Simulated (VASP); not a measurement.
## Geometry relaxation, with input and output: LuAl₃N₄ (part 2 of 5)

The same run, continued: LuAl₃N₄ (P1, 8 atoms in the cell); Kohn-Sham DFT of a periodic cell, PBE, VASP PAW PBE potentials, recommended, no spin polarisation (VASP 6.6.1); cutoff 520 eV, 6×6×2 k-mesh, Gaussian smearing of 0.05 eV. The structure was built on a prototype by a generator; it need not be a known phase.

Geometry of the input (Å; fractional positions):
```
3.1464  0.0117  -0.0241
-1.5630  2.7267  0.0367
-0.0792  0.0931  10.6426
Lu 0.9724  0.9738  0.9038
Al 0.3296  0.6675  0.6507
Al 0.3725  0.6709  0.1761
Al 0.6764  0.3610  0.4262
N  0.3747  0.6629  0.4733
N  0.3194  0.6401  0.9991
N  0.6919  0.3106  0.2366
N  0.6707  0.3403  0.7141
```

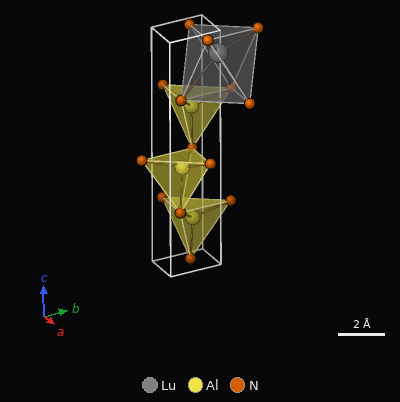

Fig. 1: The starting structure (polyhedral view of the cell of the calculation, seen slightly off an axis; polyhedra are completed across the faces of the cell).

## OSZICAR, continued
```
DAV:   1    -0.596988362980E+02    0.20694E-02   -0.17595E+00  3224   0.177E+01    0.491E-01
RMM:   2    -0.597057853994E+02   -0.69491E-02   -0.13841E-01  3726   0.235E+00    0.256E-01
RMM:   3    -0.597055251751E+02    0.26022E-03   -0.19111E-02  4305   0.974E-01    0.117E-01
RMM:   4    -0.597055457673E+02   -0.20592E-04   -0.52529E-03  4518   0.442E-01    0.386E-02
RMM:   5    -0.597056693542E+02   -0.12359E-03   -0.16007E-03  4498   0.239E-01    0.256E-02
RMM:   6    -0.597057325820E+02   -0.63228E-04   -0.76123E-04  4107   0.156E-01    0.175E-02
RMM:   7    -0.597057697294E+02   -0.37147E-04   -0.41579E-04  3620   0.109E-01    0.960E-03
RMM:   8    -0.597057912197E+02   -0.21490E-04   -0.24722E-04  3346   0.866E-02    0.528E-03
RMM:   9    -0.597058069555E+02   -0.15736E-04   -0.17531E-04  2924   0.698E-02    0.313E-03
RMM:  10    -0.597058179658E+02   -0.11010E-04   -0.12551E-04  2786   0.601E-02    0.284E-03
RMM:  11    -0.597058259314E+02   -0.79656E-05   -0.94818E-05  2587   0.514E-02
  12 F= -.59705826E+02 E0= -.59705826E+02  d E =-.491301E-02
       N       E                     dE             d eps       ncg     rms          rms(c)
DAV:   1    -0.597058482188E+02   -0.30253E-04   -0.12342E-02  3784   0.147E+00    0.404E-02
RMM:   2    -0.597058993378E+02   -0.51119E-04   -0.99440E-04  3773   0.198E-01    0.205E-02
RMM:   3    -0.597059025566E+02   -0.32187E-05   -0.17161E-04  3589   0.874E-02    0.962E-03
RMM:   4    -0.597059031493E+02   -0.59271E-06   -0.46795E-05  2380   0.449E-02
  13 F= -.59705903E+02 E0= -.59705903E+02  d E =-.499023E-02
       N       E                     dE             d eps       ncg     rms          rms(c)
DAV:   1    -0.597043552977E+02    0.15473E-02   -0.10666E+00  3352   0.127E+01    0.414E-01
RMM:   2    -0.597085910920E+02   -0.42358E-02   -0.85208E-02  3763   0.188E+00    0.202E-01
RMM:   3    -0.597088576945E+02   -0.26660E-03   -0.13509E-02  4379   0.805E-01    0.919E-02
RMM:   4    -0.597089404282E+02   -0.82734E-04   -0.35174E-03  4611   0.366E-01    0.355E-02
RMM:   5    -0.597090308033E+02   -0.90375E-04   -0.11442E-03  4454   0.224E-01    0.247E-02
RMM:   6    -0.597090928530E+02   -0.62050E-04   -0.61611E-04  4062   0.134E-01    0.198E-02
RMM:   7    -0.597091200612E+02   -0.27208E-04   -0.25722E-04  3874   0.114E-01    0.105E-02
RMM:   8    -0.597091346767E+02   -0.14615E-04   -0.19144E-04  3429   0.861E-02    0.653E-03
RMM:   9    -0.597091475145E+02   -0.12838E-04   -0.13982E-04  2964   0.673E-02    0.462E-03
RMM:  10    -0.597091553620E+02   -0.78475E-05   -0.88325E-05  2722   0.568E-02
  14 F= -.59709155E+02 E0= -.59709155E+02  d E =-.325221E-02
       N       E                     dE             d eps       ncg     rms          rms(c)
DAV:   1    -0.597034966178E+02    0.56509E-02   -0.14840E+00  3272   0.149E+01    0.474E-01
RMM:   2    -0.597095764552E+02   -0.60798E-02   -0.11814E-01  3777   0.220E+00    0.230E-01
RMM:   3    -0.597100253303E+02   -0.44888E-03   -0.18766E-02  4407   0.948E-01    0.107E-01
RMM:   4    -0.597101547220E+02   -0.12939E-03   -0.49199E-03  4616   0.432E-01    0.423E-02
RMM:   5    -0.597102904954E+02   -0.13577E-03   -0.16883E-03  4507   0.270E-01    0.299E-02
RMM:   6    -0.597103807457E+02   -0.90250E-04   -0.91085E-04  4207   0.163E-01    0.242E-02
RMM:   7    -0.597104225062E+02   -0.41760E-04   -0.39670E-04  4053   0.140E-01    0.127E-02
RMM:   8    -0.597104439786E+02   -0.21472E-04   -0.28505E-04  3717   0.105E-01    0.820E-03
RMM:   9    -0.597104634804E+02   -0.19502E-04   -0.20377E-04  3145   0.816E-02    0.554E-03
RMM:  10    -0.597104767333E+02   -0.13253E-04   -0.13968E-04  2967   0.693E-02    0.101E-02
RMM:  11    -0.597104896720E+02   -0.12939E-04   -0.13550E-04  2917   0.612E-02    0.113E-02
RMM:  12    -0.597104974607E+02   -0.77887E-05   -0.79614E-05  2720   0.563E-02
  15 F= -.59710497E+02 E0= -.59710497E+02  d E =-.459431E-02
       N       E                     dE             d eps       ncg     rms          rms(c)
DAV:   1    -0.597100321244E+02    0.45755E-03   -0.59848E-01  3376   0.823E+00    0.266E-01
RMM:   2    -0.597120815414E+02   -0.20494E-02   -0.37797E-02  3781   0.129E+00    0.128E-01
RMM:   3    -0.597122876340E+02   -0.20609E-03   -0.61769E-03  4344   0.541E-01    0.569E-02
RMM:   4    -0.597123323003E+02   -0.44666E-04   -0.14901E-03  4538   0.238E-01    0.229E-02
RMM:   5    -0.597123694635E+02   -0.37163E-04   -0.49670E-04  4140   0.144E-01    0.137E-02
RMM:   6    -0.597123937971E+02   -0.24334E-04   -0.26058E-04  3443   0.892E-02    0.811E-03
RMM:   7    -0.597124047603E+02   -0.10963E-04   -0.12157E-04  3127   0.713E-02    0.292E-03
RMM:   8    -0.597124119043E+02   -0.71440E-05   -0.83753E-05  2727   0.572E-02
  16 F= -.59712412E+02 E0= -.59712412E+02  d E =-.191444E-02
       N       E                     dE             d eps       ncg     rms          rms(c)
DAV:   1    -0.597085131613E+02    0.38916E-02   -0.12079E+00  3320   0.117E+01    0.362E-01
RMM:   2    -0.597129028377E+02   -0.43897E-02   -0.76079E-02  3785   0.182E+00    0.173E-01
RMM:   3    -0.597133695600E+02   -0.46672E-03   -0.12305E-02  4351   0.765E-01    0.790E-02
RMM:   4    -0.597134804068E+02   -0.11085E-03   -0.30794E-03  4631   0.337E-01    0.320E-02
RMM:   5    -0.597135616057E+02   -0.81199E-04   -0.10242E-03  4442   0.203E-01    0.204E-02
RMM:   6    -0.597136129896E+02   -0.51384E-04   -0.54128E-04  3928   0.128E-01    0.107E-02
RMM:   7    -0.597136373053E+02   -0.24316E-04   -0.25669E-04  3594   0.993E-02    0.352E-03
RMM:   8    -0.597136533737E+02   -0.16068E-04   -0.17634E-04  3214   0.789E-02    0.572E-03
RMM:   9    -0.597136643500E+02   -0.10976E-04   -0.12207E-04  2929   0.656E-02    0.312E-03
RMM:  10    -0.597136726387E+02   -0.82887E-05   -0.95190E-05  2742   0.573E-02
  17 F= -.59713673E+02 E0= -.59713673E+02  d E =-.317518E-02
       N       E                     dE             d eps       ncg     rms          rms(c)
DAV:   1    -0.597155047296E+02   -0.18404E-02   -0.20596E-01  4456   0.860E+00    0.397E-01
RMM:   2    -0.597143523370E+02    0.11524E-02   -0.28528E-02  3479   0.133E+00    0.195E-01
RMM:   3    -0.597142825375E+02    0.69800E-04   -0.70752E-03  4080   0.569E-01    0.608E-02
RMM:   4    -0.597143839411E+02   -0.10140E-03   -0.22998E-03  4405   0.280E-01    0.353E-02
RMM:   5    -0.597144482220E+02   -0.64281E-04   -0.74015E-04  4251   0.174E-01    0.181E-02
RMM:   6    -0.597144977616E+02   -0.49540E-04   -0.43232E-04  4003   0.996E-02    0.226E-02
RMM:   7    -0.597145373510E+02   -0.39589E-04   -0.23109E-04  3701   0.872E-02    0.108E-02
RMM:   8    -0.597145535580E+02   -0.16207E-04   -0.20982E-04  3178   0.677E-02    0.336E-03
RMM:   9    -0.597145657777E+02   -0.12220E-04   -0.12955E-04  2762   0.551E-02    0.909E-03
RMM:  10    -0.597145730865E+02   -0.73088E-05   -0.80241E-05  2467   0.464E-02
  18 F= -.59714573E+02 E0= -.59714573E+02  d E =-.900448E-03
       N       E                     dE             d eps       ncg     rms          rms(c)
DAV:   1    -0.597146715452E+02   -0.10577E-03   -0.51102E-02  4416   0.432E+00    0.171E-01
RMM:   2    -0.597145118708E+02    0.15967E-03   -0.69307E-03  3457   0.650E-01    0.836E-02
RMM:   3    -0.597145537648E+02   -0.41894E-04   -0.17435E-03  4086   0.280E-01    0.277E-02
RMM:   4    -0.597145861487E+02   -0.32384E-04   -0.55918E-04  4104   0.137E-01    0.196E-02
RMM:   5    -0.597146051253E+02   -0.18977E-04   -0.19354E-04  3719   0.857E-02    0.108E-02
RMM:   6    -0.597146198516E+02   -0.14726E-04   -0.11262E-04  2838   0.541E-02    0.118E-02
RMM:   7    -0.597146315006E+02   -0.11649E-04   -0.78147E-05  2785   0.530E-02    0.694E-03
RMM:   8    -0.597146346965E+02   -0.31959E-05   -0.52731E-05  2387   0.413E-02
  19 F= -.59714635E+02 E0= -.59714635E+02  d E =-.962058E-03
       N       E                     dE             d eps       ncg     rms          rms(c)
DAV:   1    -0.597147133976E+02   -0.81897E-04   -0.45593E-03  4504   0.121E+00    0.739E-02
RMM:   2    -0.597146686047E+02    0.44793E-04   -0.59557E-04  3337   0.195E-01    0.374E-02
RMM:   3    -0.597146567958E+02    0.11809E-04   -0.15019E-04  3095   0.887E-02    0.110E-02
RMM:   4    -0.597146605649E+02   -0.37692E-05   -0.74047E-05  2570   0.550E-02
  20 F= -.59714661E+02 E0= -.59714661E+02  d E =-.987926E-03
       N       E                     dE             d eps       ncg     rms          rms(c)
DAV:   1    -0.597146748432E+02   -0.18047E-04   -0.11994E-03  4504   0.548E-01    0.364E-02
RMM:   2    -0.597146624957E+02    0.12347E-04   -0.13435E-04  3077   0.932E-02    0.194E-02
RMM:   3    -0.597146585640E+02    0.39317E-05   -0.29882E-05  1982   0.411E-02
  21 F= -.59714659E+02 E0= -.59714659E+02  d E =-.985925E-03
       N       E                     dE             d eps       ncg     rms          rms(c)
DAV:   1    -0.597146675951E+02   -0.50995E-05   -0.33788E-04  4512   0.368E-01    0.203E-02
RMM:   2    -0.597146637984E+02    0.37968E-05   -0.45062E-05  2277   0.555E-02
  22 F= -.59714664E+02 E0= -.59714664E+02  d E =-.991160E-03
       N       E                     dE             d eps       ncg     rms          rms(c)
DAV:   1    -0.597148514786E+02   -0.18388E-03   -0.91302E-02  2952   0.363E+00    0.889E-02
RMM:   2    -0.597151224307E+02   -0.27095E-03   -0.48020E-03  3728   0.462E-01    0.501E-02
RMM:   3    -0.597151086108E+02    0.13820E-04   -0.65118E-04  4125   0.187E-01    0.236E-02
RMM:   4    -0.597151059434E+02    0.26674E-05   -0.18281E-04  3748   0.881E-02    0.629E-03
RMM:   5    -0.597151100808E+02   -0.41374E-05   -0.52804E-05  2525   0.497E-02
  23 F= -.59715110E+02 E0= -.59715110E+02  d E =-.446282E-03
       N       E                     dE             d eps       ncg     rms          rms(c)
DAV:   1    -0.597151110498E+02   -0.51065E-05   -0.33592E-02  3280   0.219E+00    0.539E-02
RMM:   2    -0.597152120754E+02   -0.10103E-03   -0.17818E-03  3820   0.279E-01    0.303E-02
RMM:   3    -0.597152101382E+02    0.19371E-05   -0.27397E-04  4059   0.118E-01    0.140E-02
RMM:   4    -0.597152110881E+02   -0.94985E-06   -0.87964E-05  2952   0.588E-02
  24 F= -.59715211E+02 E0= -.59715211E+02  d E =-.547290E-03
       N       E                     dE             d eps       ncg     rms          rms(c)
DAV:   1    -0.597159903953E+02   -0.78026E-03   -0.47252E-02  4400   0.494E+00    0.226E-01
RMM:   2    -0.597154586745E+02    0.53172E-03   -0.80049E-03  3470   0.700E-01    0.110E-01
RMM:   3    -0.597153827464E+02    0.75928E-04   -0.23006E-03  4071   0.296E-01    0.303E-02
RMM:   4    -0.597154155671E+02   -0.32821E-04   -0.65616E-04  4326   0.144E-01    0.188E-02
RMM:   5    -0.597154366498E+02   -0.21083E-04   -0.22163E-04  3805   0.910E-02    0.117E-02
RMM:   6    -0.597154535146E+02   -0.16865E-04   -0.14067E-04  3089   0.591E-02    0.120E-02
RMM:   7    -0.597154635623E+02   -0.10048E-04   -0.89011E-05  2820   0.544E-02    0.576E-03
RMM:   8    -0.597154684252E+02   -0.48629E-05   -0.62293E-05  2488   0.433E-02
  25 F= -.59715468E+02 E0= -.59715468E+02  d E =-.257337E-03
       N       E                     dE             d eps       ncg     rms          rms(c)
DAV:   1    -0.597155453469E+02   -0.81785E-04   -0.77881E-03  4280   0.204E+00    0.795E-02
RMM:   2    -0.597154859156E+02    0.59431E-04   -0.13040E-03  3408   0.282E-01    0.386E-02
RMM:   3    -0.597154861812E+02   -0.26559E-06   -0.37794E-04  3799   0.121E-01    0.117E-02
RMM:   4    -0.597154930799E+02   -0.68987E-05   -0.11383E-04  3292   0.616E-02    0.853E-03
RMM:   5    -0.597154969149E+02   -0.38349E-05   -0.41027E-05  2266   0.411E-02
  26 F= -.59715497E+02 E0= -.59715497E+02  d E =-.285827E-03
       N       E                     dE             d eps       ncg     rms          rms(c)
DAV:   1    -0.597156789861E+02   -0.18591E-03   -0.31279E-02  4152   0.403E+00    0.174E-01
RMM:   2    -0.597153756077E+02    0.30338E-03   -0.52665E-03  3434   0.567E-01    0.847E-02
RMM:   3    -0.597153427615E+02    0.32846E-04   -0.15355E-03  4046   0.242E-01    0.243E-02
RMM:   4    -0.597153681264E+02   -0.25365E-04   -0.44703E-04  4161   0.118E-01    0.162E-02
RMM:   5    -0.597153830020E+02   -0.14876E-04   -0.15071E-04  3476   0.737E-02    0.106E-02
RMM:   6    -0.597153948676E+02   -0.11866E-04   -0.91974E-05  2776   0.501E-02    0.982E-03
RMM:   7    -0.597154012015E+02   -0.63339E-05   -0.63644E-05  2607   0.479E-02
  27 F= -.59715401E+02 E0= -.59715401E+02  d E =-.190113E-03
       N       E                     dE             d eps       ncg     rms          rms(c)
DAV:   1    -0.597158089128E+02   -0.41405E-03   -0.20776E-02  4440   0.319E+00    0.165E-01
RMM:   2    -0.597155144982E+02    0.29441E-03   -0.34228E-03  3432   0.460E-01    0.809E-02
RMM:   3    -0.597154551170E+02    0.59381E-04   -0.10046E-03  3874   0.197E-01    0.211E-02
RMM:   4    -0.597154696820E+02   -0.14565E-04   -0.31230E-04  3874   0.985E-02    0.121E-02
RMM:   5    -0.597154790827E+02   -0.94006E-05   -0.98121E-05  2866   0.621E-02
  28 F= -.59715479E+02 E0= -.59715479E+02  d E =-.267995E-03
       N       E                     dE             d eps       ncg     rms          rms(c)
DAV:   1    -0.597154907934E+02   -0.21111E-04   -0.66762E-04  3984   0.573E-01    0.178E-02
RMM:   2    -0.597154945788E+02   -0.37853E-05   -0.11040E-04  2955   0.776E-02    0.891E-03
RMM:   3    -0.597154989610E+02   -0.43822E-05   -0.37800E-05  2187   0.393E-02
  29 F= -.59715499E+02 E0= -.59715499E+02  d E =-.287873E-03
       N       E                     dE             d eps       ncg     rms          rms(c)
DAV:   1    -0.597155004314E+02   -0.58526E-05   -0.47255E-05  3104   0.139E-01    0.606E-03
RMM:   2    -0.597155029333E+02   -0.25019E-05   -0.13890E-05  1425   0.280E-02
  30 F= -.59715503E+02 E0= -.59715503E+02  d E =-.291845E-03
       N       E                     dE             d eps       ncg     rms          rms(c)
DAV:   1    -0.597152885876E+02    0.21184E-03   -0.64810E-02  3128   0.242E+00    0.843E-02
RMM:   2    -0.597155654255E+02   -0.27684E-03   -0.42835E-03  3870   0.409E-01    0.392E-02
RMM:   3    -0.597156044525E+02   -0.39027E-04   -0.74011E-04  4175   0.176E-01    0.181E-02
RMM:   4    -0.597156114104E+02   -0.69579E-05   -0.16904E-04  3406   0.815E-02    0.539E-03
RMM:   5    -0.597156160550E+02   -0.46446E-05   -0.58723E-05  2470   0.508E-02
  31 F= -.59715616E+02 E0= -.59715616E+02  d E =-.113122E-03
       N       E                     dE             d eps       ncg     rms          rms(c)
DAV:   1    -0.597156226534E+02   -0.11243E-04   -0.14162E-04  4120   0.119E-01    0.713E-03
RMM:   2    -0.597156226134E+02    0.39981E-07   -0.62041E-06  1411   0.177E-02
  32 F= -.59715623E+02 E0= -.59715623E+02  d E =-.119680E-03
       N       E                     dE             d eps       ncg     rms          rms(c)
DAV:   1    -0.597156210511E+02    0.16023E-05   -0.12630E-02  4152   0.227E+00    0.719E-02
RMM:   2    -0.597156928443E+02   -0.71793E-04   -0.20670E-03  3442   0.298E-01    0.399E-02
RMM:   3    -0.597156848709E+02    0.79734E-05   -0.32008E-04  3810   0.128E-01    0.158E-02
RMM:   4    -0.597156851721E+02   -0.30116E-06   -0.92537E-05  3034   0.598E-02
  33 F= -.59715685E+02 E0= -.59715685E+02  d E =-.625586E-04
```

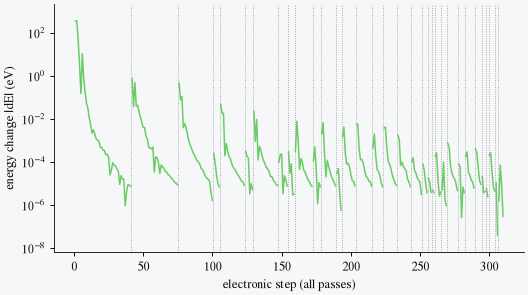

Fig. 2: Convergence of the self-consistent field: energy change |dE| against the electronic step. Each stretch between dotted lines is the SCF of one geometry step of a relaxation. The 33 ionic steps take 2 to 41 electronic steps each. The density is held fixed in the first few steps, and dE rises again when its update begins.

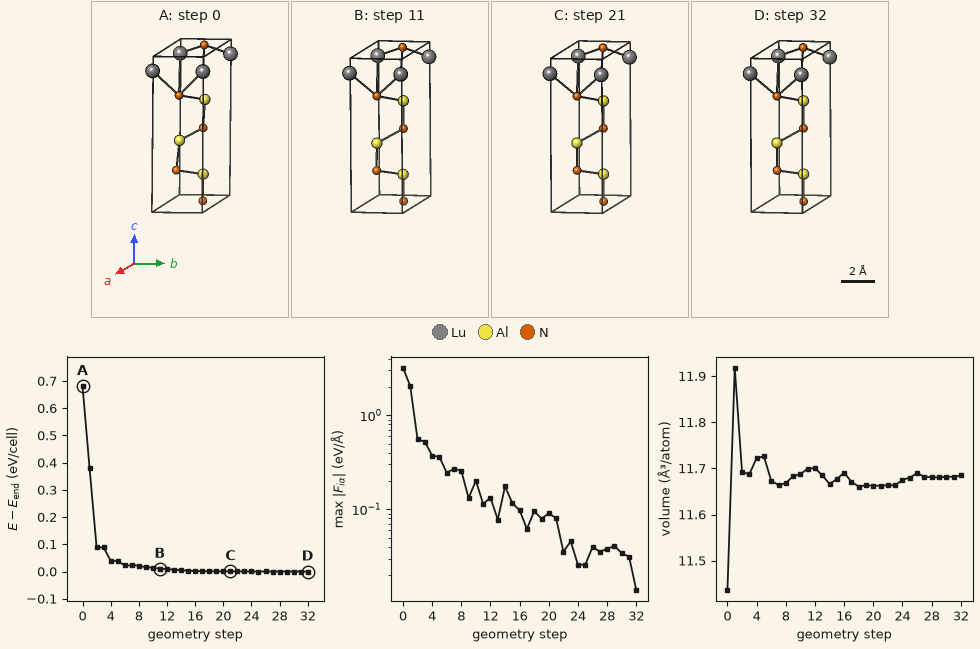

Fig. 3: Frames of the relaxation (ball-and-stick view of the cell of the calculation, seen at an oblique angle) above the curves, on which the letters mark them (steps are counted from 0).

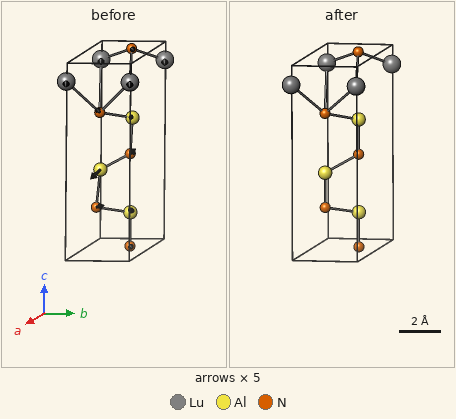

Fig. 4: Before (left) and after (right) the relaxation, at one scale (ball-and-stick view of the cell of the calculation, seen at an oblique angle). The black arrows give the displacements (without the part carried along by the change of the cell), magnified 5 times. The energy falls by 0.681 eV per cell of the calculation in 32 geometry steps. Largest force component: 3.2 eV/Å at the start, 0.014 eV/Å at the end. The largest move relative to the cell is that of Al4, 0.15 Å. Largest moves by element: Al 0.15 Å, N 0.10 Å, Lu 0.10 Å. The volume changes by +2.2 %, with a 3.147 → 3.205 Å (+1.9 %), b 3.143 → 3.203 Å (+1.9 %), c 10.643 → 10.511 Å (−1.2 %), α 88.7° → 90.0°, β 90.9° → 90.0°, γ 119.6° → 120.0°. Distances before and after: Al4–N5 1.726 → 1.953 Å, Al4–N7 2.030 → 1.878 Å, Lu1–N8 2.785 → 2.667 Å, Al3–N7 1.874 → 1.954 Å. Among the angles that change: N5–Al4–N7 99.5° → 108.5°, Al2–N5–Al4 100.4° → 108.6°, N5–Al4–N5 116.5° → 110.3°. The space group stays P1 (No. 1). (Atoms are counted from 1 in the order of the input.)

## Parts of OUTCAR
```
PREC = Normal
   ENCUT = 520
   EDIFF = 1E-5
   ISMEAR = 0
   LREAL = Auto
   LASPH = T
   NELM = 80
   ISIF = 3
   GGA = PE
   IBRION = 2
   NSW = 110
   EDIFFG = -0.03
   ISYM = 0

 ion  position               nearest neighbor table
   1  0.972  0.974  0.904-   6 2.06   6 2.09   6 2.10   8 2.68   8 2.69   8 2.78   2 3.21   2 3.27
                             2 3.27   3 3.34   3 3.44   3 3.50
   2  0.330  0.667  0.651-   5 1.90   8 1.92   8 1.93   8 1.97   4 2.98   4 3.01   4 3.02   1 3.21
                             1 3.27   1 3.27
   3  0.372  0.671  0.176-   7 1.87   6 1.89   7 1.94   7 1.97   4 3.11   4 3.28   4 3.29   1 3.34
                             1 3.44   1 3.50
   4  0.676  0.361  0.426-   5 1.73   5 1.97   5 1.98   7 2.03   2 2.98   2 3.01   2 3.02   3 3.11
                             3 3.28   3 3.29
   5  0.375  0.663  0.473-   4 1.73   2 1.90   4 1.97   4 1.98
   6  0.319  0.640  0.999-   3 1.89   1 2.06   1 2.09   1 2.10
   7  0.692  0.311  0.237-   3 1.87   3 1.94   3 1.97   4 2.03
   8  0.671  0.340  0.714-   2 1.92   2 1.93   2 1.97   1 2.68   1 2.69   1 2.78

IMPORTANT INFORMATION: All symmetrisations will be switched off!
NOSYMM: (Re-)initialisation of all symmetry stuff for point group C_1.

----------------------------------------------------------------------------------------

                                     Primitive cell

  volume of cell :      91.4897

  direct lattice vectors                    reciprocal lattice vectors
     3.146408050  0.011749930 -0.024148160     0.317149768  0.181789245  0.000770048
    -1.563028780  2.726706910  0.036652570    -0.001391387  0.365988328 -0.003210709
    -0.079184380  0.093063660 10.642629880     0.000724406 -0.000847961  0.093974543

  length of vectors
     3.146522654  3.143140619 10.643331329     0.365556970  0.366005056  0.093981160
```

(Continued in part 3 of 5.)

Time and hardware: the PBE cell relaxation behind this (8 atoms in its input) needed 28 min (wall time) on one MPI rank of Intel Xeon Platinum 8488C (Sapphire Rapids). The command was `mpirun -np 1 vasp_std > vasp.out`. The host was shared with other jobs, which can slow a run.

Refining the calculation:

The output of the VASP run above holds a warning:

```
You have a (more or less) 'small supercell' and for smaller cells
it is recommended to use the reciprocal-space projection scheme!
The real-space optimization is not efficient for small cells and it
is also less accurate ...
Therefore, set LREAL=.FALSE. in the INCAR file.
```

LREAL = Auto evaluates the projectors on a real-space grid. That approximation is meant to save time in large cells, and LREAL = .FALSE. avoids its error.

So the calculation was run again with this line in the INCAR, all else as before:

```
LREAL = .FALSE.
```

The warning no longer appears.

|  | first run | second run |
| --- | --- | --- |
| energy per atom, σ → 0 (eV) | -7.4645 | -7.4647 |
| relaxed length of the first cell vector (Å) | 3.205 | 3.204 |
| relaxed length of the second cell vector (Å) | 3.203 | 3.203 |
| relaxed length of the third cell vector (Å) | 10.511 | 10.504 |

Here the values hardly move, which could only be known by checking.

Both runs used VASP 6.6.1, the later one in a build with local bug fixes. The second took 16 min on one core of an Intel Xeon 6975P-C, on a shared host.
